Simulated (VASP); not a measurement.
# Fe2CoO4: structure and properties in VASP, part 5 of 7

Aim: relax Fe2CoO4, then compute properties on the relaxed cell. Left out of this account: 1 further run (phonons: its modes failed a check). The start is a computed cell from the Materials Project.

VASP 6.6.1; SCAN, spin-polarised from a ferromagnetic start; plane waves and PAW (Fe, Co, O).

Still holding for the runs below: The magnetic state follows from one typed start and may not be the lowest.

So far, gap on the k-mesh (eV): step 2 (relaxing cell and atoms (SCAN)) 0.297; step 5 (density of states (SCAN)) 0.298; step 6 (volume scan with SCAN, volume scale 0.94) 0.114.

**7. Volume scan with SCAN, volume scale 0.96**

The input, INCAR:

```
SYSTEM = Fe2CoO4
PREC = Accurate
ENCUT = 520
EDIFF = 1E-06
NELM = 100
ISMEAR = 0
SIGMA = 0.05
LREAL = .FALSE.
ALGO = Normal
METAGGA = SCAN
LASPH = .TRUE.
NBANDS = 85
ISPIN = 2
MAGMOM = 4.151 4.151 4.151 4.151 2.8 2.8 0.379 0.379 0.379 0.379 0.379 0.379 0.379 0.379
LMAXMIX = 4
LORBIT = 11
LWAVE = .FALSE.
LCHARG = .FALSE.
KPAR = 8
ISIF = 2
```

The input, POSCAR:

```
Fe2CoO4
1.0
    0.0000000000      4.1556914223      4.1556914223
    4.1556914223      0.0000000000      4.1556914223
    4.1556914223      4.1556914223      0.0000000000
Fe Co O
4 2 8
Direct
    0.6250000000      0.6250000000      0.1250000000
    0.6250000000      0.1250000000      0.6250000000
    0.1250000000      0.6250000000      0.6250000000
    0.6250000000      0.6250000000      0.6250000000
    0.2500000000      0.2500000000      0.2500000000
    0.0000000000      0.0000000000      0.0000000000
    0.8655587884      0.8655587884      0.4033236349
    0.8655587884      0.4033236349      0.8655587884
    0.4033236349      0.8655587884      0.8655587884
    0.8655587884      0.8655587884      0.8655587884
    0.3844412116      0.3844412116      0.8466763651
    0.3844412116      0.8466763651      0.3844412116
    0.8466763651      0.3844412116      0.3844412116
    0.3844412116      0.3844412116      0.3844412116
```

The input, KPOINTS:

```
Automatic mesh
0
Gamma
4 4 4
0 0 0
```

The projector-augmented-wave data sets are Fe, Co and O (PBE family, release 64).

Launch:

```sh
> mpirun -np 8 vasp_std
```

Log:

```text
[... set-up lines as in an earlier step ...]
 entering main loop
       N       E                     dE             d eps       ncg     rms          rms(c)
DAV:   1     0.110731662422E+04    0.11073E+04   -0.41949E+04  2720   0.142E+03
DAV:   2    -0.794090025886E+01   -0.11153E+04   -0.98314E+03  2720   0.388E+02
DAV:   3    -0.213031549342E+03   -0.20509E+03   -0.18145E+03  2909   0.177E+02
DAV:   4    -0.225735425877E+03   -0.12704E+02   -0.12442E+02  3256   0.483E+01
DAV:   5    -0.226019916801E+03   -0.28449E+00   -0.28414E+00  3448   0.716E+00    0.565E+01
DAV:   6    -0.211951558095E+03    0.14068E+02   -0.20170E+02  3899   0.144E+02    0.102E+02
DAV:   7    -0.175534839819E+03    0.36417E+02   -0.76892E+01  3374   0.104E+02    0.512E+01
DAV:   8    -0.176816194106E+03   -0.12814E+01   -0.20076E+01  3740   0.608E+01    0.349E+01
DAV:   9    -0.176559051405E+03    0.25714E+00   -0.86670E+00  3686   0.513E+01    0.345E+01
DAV:  10    -0.175904089859E+03    0.65496E+00   -0.54741E+00  3599   0.229E+01    0.117E+01
DAV:  11    -0.177206756227E+03   -0.13027E+01   -0.56833E+00  3890   0.129E+01    0.627E+00
DAV:  12    -0.177379116839E+03   -0.17236E+00   -0.42779E-01  3225   0.557E+00    0.541E+00
DAV:  13    -0.177368923473E+03    0.10193E-01   -0.69191E-02  4473   0.294E+00    0.393E+00
DAV:  14    -0.177333092235E+03    0.35831E-01   -0.37353E-02  4332   0.292E+00    0.272E+00
DAV:  15    -0.177284593093E+03    0.48499E-01   -0.43564E-02  4096   0.351E+00    0.174E+00
DAV:  16    -0.177268861203E+03    0.15732E-01   -0.30684E-02  4379   0.207E+00    0.887E-01
DAV:  17    -0.177264958802E+03    0.39024E-02   -0.14150E-02  4352   0.130E+00    0.531E-01
DAV:  18    -0.177263554256E+03    0.14045E-02   -0.54806E-03  4347   0.782E-01    0.174E-01
DAV:  19    -0.177263382052E+03    0.17220E-03   -0.27310E-03  3015   0.268E-01    0.147E-01
DAV:  20    -0.177263486652E+03   -0.10460E-03   -0.10013E-04  3446   0.696E-02    0.979E-02
DAV:  21    -0.177263493100E+03   -0.64480E-05   -0.37929E-05  3544   0.103E-01    0.559E-02
DAV:  22    -0.177263505608E+03   -0.12508E-04   -0.94575E-05  4091   0.141E-01    0.206E-02
DAV:  23    -0.177263490423E+03    0.15185E-04   -0.23297E-05  3031   0.204E-02    0.173E-02
DAV:  24    -0.177263486923E+03    0.34998E-05   -0.26541E-06  2196   0.200E-02    0.905E-03
DAV:  25    -0.177263485565E+03    0.13581E-05   -0.91644E-07  1685   0.144E-02    0.409E-03
DAV:  26    -0.177263484914E+03    0.65110E-06   -0.60818E-07  1515   0.362E-03
   1 F= -.17726348E+03 E0= -.17726347E+03  d E =-.359360E-04  mag=    25.9993
```

Run time: 3.1 min. Hardware: 8 MPI ranks of Intel Xeon Platinum 8488C (Sapphire Rapids), shared host; peak memory 4.3 GiB.

From OUTCAR (step 7):

```text
   ENCUT  =  520.0 eV  38.22 Ry    6.18 a.u.  10.93 10.93 10.93*2*pi/ulx,y,z

   NELECT =      98.0000    total number of electrons

 E-fermi :   4.9153

 spin component 1
 k-point     1 :       0.0000    0.0000    0.0000
  band No.  band energies     occupation
    ...
     58       4.5086      1.00000
     59       4.5086      1.00000
     60       4.5089      1.00000
     61       4.8257      0.99436
     62       4.8260      0.99423
     63       7.9317      0.00000
     64      12.4993      0.00000
     65      12.6418      0.00000
     66      12.6418      0.00000
     67      12.6418      0.00000
    ...

 k-point     2 :       0.2500    0.0000    0.0000
  band No.  band energies     occupation
    ...
     58       4.1833      1.00000
     59       4.4147      1.00000
     60       4.4148      1.00000
     61       4.6915      1.00000
     62       4.6917      1.00000
     63       8.8003      0.00000
     64      11.8011      0.00000
     65      12.8514      0.00000
     66      12.8515      0.00000
     67      13.1619      0.00000
    ...

  Total        8.0152798      8.0152798      8.0152798     -0.0000000      0.0000000      0.0000000
  in kB       89.4683436     89.4683436     89.4683436     -0.0000000      0.0000000      0.0000000
  external PRESSURE =      89.4683436 kB  Pullay stress =       0.0000000 kB

 POSITION                                       TOTAL-FORCE (eV/Angst)
 -----------------------------------------------------------------------------------
      3.11677      3.11677      5.19461        -0.000000     -0.000000     -0.000000
      3.11677      5.19461      3.11677        -0.000000     -0.000000     -0.000000
      5.19461      3.11677      3.11677        -0.000000     -0.000000     -0.000000
      5.19461      5.19461      5.19461        -0.000000     -0.000000     -0.000000
      2.07785      2.07785      2.07785        -0.000000     -0.000000     -0.000000
      0.00000      0.00000      0.00000        -0.000000     -0.000000     -0.000000
      5.27308      5.27308      7.19399        -0.112778     -0.112778      0.112778
      5.27308      7.19399      5.27308        -0.112778      0.112778     -0.112778
      7.19399      5.27308      5.27308         0.112778     -0.112778     -0.112778
      7.19399      7.19399      7.19399         0.112778      0.112778      0.112778
      5.11614      5.11614      3.19524         0.112778      0.112778     -0.112778
      5.11614      3.19524      5.11614         0.112778     -0.112778      0.112778
      3.19524      5.11614      5.11614        -0.112778      0.112778      0.112778
      3.19524      3.19524      3.19524        -0.112778     -0.112778     -0.112778
 -----------------------------------------------------------------------------------
    total drift:                               -0.000000     -0.000000     -0.000000

  FREE ENERGIE OF THE ION-ELECTRON SYSTEM (eV)
  ---------------------------------------------------
  free  energy   TOTEN  =      -177.2634849143 eV

  energy  without entropy=     -177.2634489783  energy(sigma->0) =     -177.26346695

 magnetization (x)
# of ion       s       p       d       tot
------------------------------------------
    1        0.029   0.029   4.090   4.149
    2        0.029   0.029   4.090   4.149
    3        0.029   0.029   4.090   4.149
    4        0.029   0.029   4.090   4.149
    5        0.035   0.081   2.684   2.800
    6        0.035   0.081   2.684   2.800
    7        0.028   0.354   0.000   0.381
    8        0.028   0.354   0.000   0.381
    9        0.028   0.354   0.000   0.381
   10        0.028   0.354   0.000   0.381
   11        0.028   0.354   0.000   0.381
   12        0.028   0.354   0.000   0.381
   13        0.028   0.354   0.000   0.381
   14        0.028   0.354   0.000   0.381
--------------------------------------------------
tot          0.407   3.110  21.729  25.246

[... 5 parts as in an earlier step ...]

[... 16 further parts left out ...]
```

This step gave:

* SCF cycles: 26
* free energy (TOTEN): -177.2635 eV
* Fermi energy: 4.915 eV
* pressure: 8.947 GPa
* gap on the k-mesh: 0.1782 eV
* least direct gap on the k-mesh: 0.1782 eV

Force by atom:

| atom | x (eV/Å) | y (eV/Å) | z (eV/Å) | size |
| --- | --- | --- | --- | --- |
| Fe1 | 0.000 | 0.000 | 0.000 | 0.000 |
| Fe2 | 0.000 | 0.000 | 0.000 | 0.000 |
| Fe3 | 0.000 | 0.000 | 0.000 | 0.000 |
| Fe4 | 0.000 | 0.000 | 0.000 | 0.000 |
| Co5 | 0.000 | 0.000 | 0.000 | 0.000 |
| Co6 | 0.000 | 0.000 | 0.000 | 0.000 |
| O7 | -0.113 | -0.113 | 0.113 | 0.195 |
| O8 | -0.113 | 0.113 | -0.113 | 0.195 |
| O9 | 0.113 | -0.113 | -0.113 | 0.195 |
| O10 | 0.113 | 0.113 | 0.113 | 0.195 |
| O11 | 0.113 | 0.113 | -0.113 | 0.195 |
| O12 | 0.113 | -0.113 | 0.113 | 0.195 |
| O13 | -0.113 | 0.113 | 0.113 | 0.195 |
| O14 | -0.113 | -0.113 | -0.113 | 0.195 |

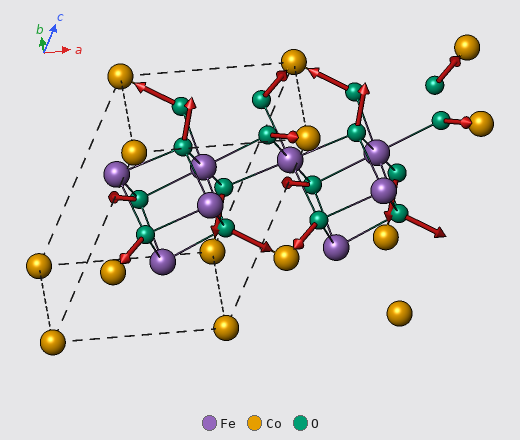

Force as arrows, the longest 0.195 eV/Å. Bonds to atoms that aren't drawn are left out. 2×1×1 cells are drawn. Some periodic images of atoms are drawn too.

The pressure falls from 14.29 to 8.95 GPa.

**8. Volume scan with SCAN, volume scale 0.98**

INCAR is that of step 7.

POSCAR, as its differences from that of step 7:

```diff
@@ -2,5 +2,5 @@
 1.0
-    0.0000000000      4.1556914223      4.1556914223
-    4.1556914223      0.0000000000      4.1556914223
-    4.1556914223      4.1556914223      0.0000000000
+    0.0000000000      4.1843522689      4.1843522689
+    4.1843522689      0.0000000000      4.1843522689
+    4.1843522689      4.1843522689      0.0000000000
 Fe Co O
```

KPOINTS is that of step 7.

Launch:

```sh
> mpirun -np 8 vasp_std
```

Log:

```text
[... set-up lines as in an earlier step ...]
 entering main loop
       N       E                     dE             d eps       ncg     rms          rms(c)
DAV:   1     0.110027109100E+04    0.11003E+04   -0.42187E+04  2720   0.141E+03
DAV:   2    -0.100400949998E+02   -0.11103E+04   -0.98040E+03  2760   0.385E+02
DAV:   3    -0.213703492223E+03   -0.20366E+03   -0.17922E+03  2883   0.176E+02
DAV:   4    -0.226162491937E+03   -0.12459E+02   -0.12226E+02  3272   0.476E+01
[...]
DAV:  26    -0.177393467037E+03    0.12463E-05   -0.77622E-08  1490   0.285E-03    0.322E-03
DAV:  27    -0.177393465419E+03    0.16172E-05   -0.15291E-08  1495   0.102E-03    0.123E-03
DAV:  28    -0.177393464807E+03    0.61260E-06   -0.11646E-08  1480   0.735E-04
   1 F= -.17739346E+03 E0= -.17739346E+03  d E =-.274177E-05  mag=    26.0000
```

Run time: 3.8 min. Hardware: 8 MPI ranks; peak memory 4.3 GiB; 30 min of CPU time.

From OUTCAR (step 8):

```text
  Total        3.8611026      3.8611026      3.8611026      0.0000000      0.0000000     -0.0000000
  in kB       42.2189291     42.2189291     42.2189291      0.0000000      0.0000000     -0.0000000
  external PRESSURE =      42.2189291 kB  Pullay stress =       0.0000000 kB

 POSITION                                       TOTAL-FORCE (eV/Angst)
 -----------------------------------------------------------------------------------
      3.13826      3.13826      5.23044        -0.000000     -0.000000     -0.000000
      3.13826      5.23044      3.13826        -0.000000     -0.000000     -0.000000
      5.23044      3.13826      3.13826        -0.000000     -0.000000     -0.000000
      5.23044      5.23044      5.23044        -0.000000     -0.000000     -0.000000
      2.09218      2.09218      2.09218        -0.000000     -0.000000     -0.000000
      0.00000      0.00000      0.00000        -0.000000     -0.000000     -0.000000
      5.30945      5.30945      7.24361        -0.053918     -0.053918      0.053918
      5.30945      7.24361      5.30945        -0.053918      0.053918     -0.053918
      7.24361      5.30945      5.30945         0.053918     -0.053918     -0.053918
      7.24361      7.24361      7.24361         0.053918      0.053918      0.053918
      5.15143      5.15143      3.21727         0.053918      0.053918     -0.053918
      5.15143      3.21727      5.15143         0.053918     -0.053918      0.053918
      3.21727      5.15143      5.15143        -0.053918      0.053918      0.053918
      3.21727      3.21727      3.21727        -0.053918     -0.053918     -0.053918
 -----------------------------------------------------------------------------------
    total drift:                               -0.000000     -0.000000     -0.000000

  FREE ENERGIE OF THE ION-ELECTRON SYSTEM (eV)
  ---------------------------------------------------
  free  energy   TOTEN  =      -177.3934648067 eV

  energy  without entropy=     -177.3934620649  energy(sigma->0) =     -177.39346344

 magnetization (x)
# of ion       s       p       d       tot
------------------------------------------
    1        0.029   0.028   4.093   4.150
    2        0.029   0.028   4.093   4.150
    3        0.029   0.028   4.093   4.150
    4        0.029   0.028   4.093   4.150
    5        0.035   0.078   2.688   2.800
    6        0.035   0.078   2.688   2.800
    7        0.027   0.353   0.000   0.380
    8        0.027   0.353   0.000   0.380
    9        0.027   0.353   0.000   0.380
   10        0.027   0.353   0.000   0.380
   11        0.027   0.353   0.000   0.380
   12        0.027   0.353   0.000   0.380
   13        0.027   0.353   0.000   0.380
   14        0.027   0.353   0.000   0.380
--------------------------------------------------
tot          0.402   3.094  21.747  25.243

[... 1 part as in an earlier step ...]

[... 2 further parts left out ...]
[key lines of the parts left out:]
E-fermi :   4.6527
```

The pressure falls from 8.95 to 4.22 GPa.

The run ends at a pressure of 4.22 GPa, with forces up to 0.093 eV/Å.

**9. Volume scan with SCAN, volume scale 1**

INCAR is that of step 8.

POSCAR, as its differences from that of step 8:

```diff
@@ -2,5 +2,5 @@
 1.0
-    0.0000000000      4.1843522689      4.1843522689
-    4.1843522689      0.0000000000      4.1843522689
-    4.1843522689      4.1843522689      0.0000000000
+    0.0000000000      4.2126257770      4.2126257770
+    4.2126257770      0.0000000000      4.2126257770
+    4.2126257770      4.2126257770      0.0000000000
 Fe Co O
```

KPOINTS is that of step 8.

Launch:

```sh
> mpirun -np 8 vasp_std
```

Log:

```text
[... set-up lines as in an earlier step ...]
 entering main loop
       N       E                     dE             d eps       ncg     rms          rms(c)
DAV:   1     0.109082784433E+04    0.10908E+04   -0.41981E+04  2720   0.139E+03
DAV:   2    -0.124015094178E+02   -0.11032E+04   -0.97409E+03  2744   0.382E+02
DAV:   3    -0.214180211354E+03   -0.20178E+03   -0.17795E+03  2888   0.175E+02
DAV:   4    -0.226515181192E+03   -0.12335E+02   -0.12057E+02  3235   0.473E+01
[...]
DAV:  23    -0.177442270779E+03   -0.12413E-04   -0.83368E-07  1510   0.775E-03    0.384E-03
DAV:  24    -0.177442276120E+03   -0.53409E-05   -0.13824E-07  1495   0.422E-03    0.152E-03
DAV:  25    -0.177442276086E+03    0.34340E-07   -0.64255E-08  1495   0.145E-03
   1 F= -.17744228E+03 E0= -.17744228E+03  d E =-.125009E-06  mag=    26.0001
```

It took 2.9 min on 8 MPI ranks; peak memory 4.3 GiB.

From OUTCAR (step 9):

```text
  Total       -0.0000739     -0.0000739     -0.0000739      0.0000000      0.0000000      0.0000000
  in kB       -0.0007916     -0.0007916     -0.0007916      0.0000000      0.0000000      0.0000000
  external PRESSURE =      -0.0007916 kB  Pullay stress =       0.0000000 kB

 POSITION                                       TOTAL-FORCE (eV/Angst)
 -----------------------------------------------------------------------------------
      3.15947      3.15947      5.26578        -0.000000     -0.000000     -0.000000
      3.15947      5.26578      3.15947        -0.000000     -0.000000     -0.000000
      5.26578      3.15947      3.15947        -0.000000     -0.000000     -0.000000
      5.26578      5.26578      5.26578        -0.000000     -0.000000     -0.000000
      2.10631      2.10631      2.10631        -0.000000     -0.000000     -0.000000
      0.00000      0.00000      0.00000        -0.000000     -0.000000     -0.000000
      5.34533      5.34533      7.29255         0.000080      0.000080     -0.000080
      5.34533      7.29255      5.34533         0.000080     -0.000080      0.000080
      7.29255      5.34533      5.34533        -0.000080      0.000080      0.000080
      7.29255      7.29255      7.29255        -0.000080     -0.000080     -0.000080
      5.18624      5.18624      3.23901        -0.000080     -0.000080      0.000080
      5.18624      3.23901      5.18624        -0.000080      0.000080     -0.000080
      3.23901      5.18624      5.18624         0.000080     -0.000080     -0.000080
      3.23901      3.23901      3.23901         0.000080      0.000080      0.000080
 -----------------------------------------------------------------------------------
    total drift:                               -0.000000     -0.000000     -0.000000

  FREE ENERGIE OF THE ION-ELECTRON SYSTEM (eV)
  ---------------------------------------------------
  free  energy   TOTEN  =      -177.4422760857 eV

  energy  without entropy=     -177.4422759607  energy(sigma->0) =     -177.44227602

[... 3 parts as in an earlier step ...]

[... 1 further part left out ...]
[key lines of the parts left out:]
E-fermi :   4.4007
```

The pressure falls from 4.22 to 0.00 GPa.

The run ends at a pressure of 0.00 GPa, with forces up to 1.4e-4 eV/Å.

**A check: a gap that belongs to the k mesh**

The run discussed here is shown in an earlier part, not in this one.

The gap of the density-of-states run of Fe2CoO4 at SCAN is read on a 6×6×6 mesh. A mesh only samples the bands, so where they touch or overlap between its points it shows a gap that is too wide, or isn't there at all.

The rerun has a denser mesh, with multiples of six so that it holds the zone's halves and thirds. Changes to INCAR:

```diff
-KPAR = 8
+KPAR = 1
```

KPOINTS:

```
Automatic mesh
0
Gamma
30 30 30
0 0 0
```

VASP rounds the bands to 128 for these ranks. The runs of the test:

| run | k mesh | gap (eV) | wall time |
| --- | --- | --- | --- |
| first run | 6×6×6 | 0.298 | 6.2 min |
| the same again | 6×6×6 | 0.298 | 3.5 min |
| test | 12×12×12 | 0.298 | 13 min |
| test | 18×18×18 | 0.298 | 34 min |
| rerun | 30×30×30 | 0.298 | 4.5 h |

The last step of the series changes these results by at most 0.001 eV, which is about how well the rerun is converged in this setting. The first run was on 8 MPI ranks of Intel Xeon Platinum 8488C (Sapphire Rapids), shared host. The new runs used another build of VASP 6.6.1, on 32 MPI ranks of AMD EPYC (Zen 3) in a virtual machine, shared host.

The tabulated results hardly change.

(Continued in part 6 of 7.)

[Lines on the potential files, build, host, timing and source positions are cut from VASP's logs without a mark.]

[Logs are printed without paths, hosts, clocks, repeated set-up lines and the standing remarks that a program may print on its own settings, such as how far it seeks lower states.]

[Hosts, paths, dates, database ids (printed as entryN), source tags and the programs' standing remarks are cut or masked in the printed files.]

[In band tables of VASP the shares of atoms and orbitals are scaled to a sum of 1 inside the atoms' spheres.]
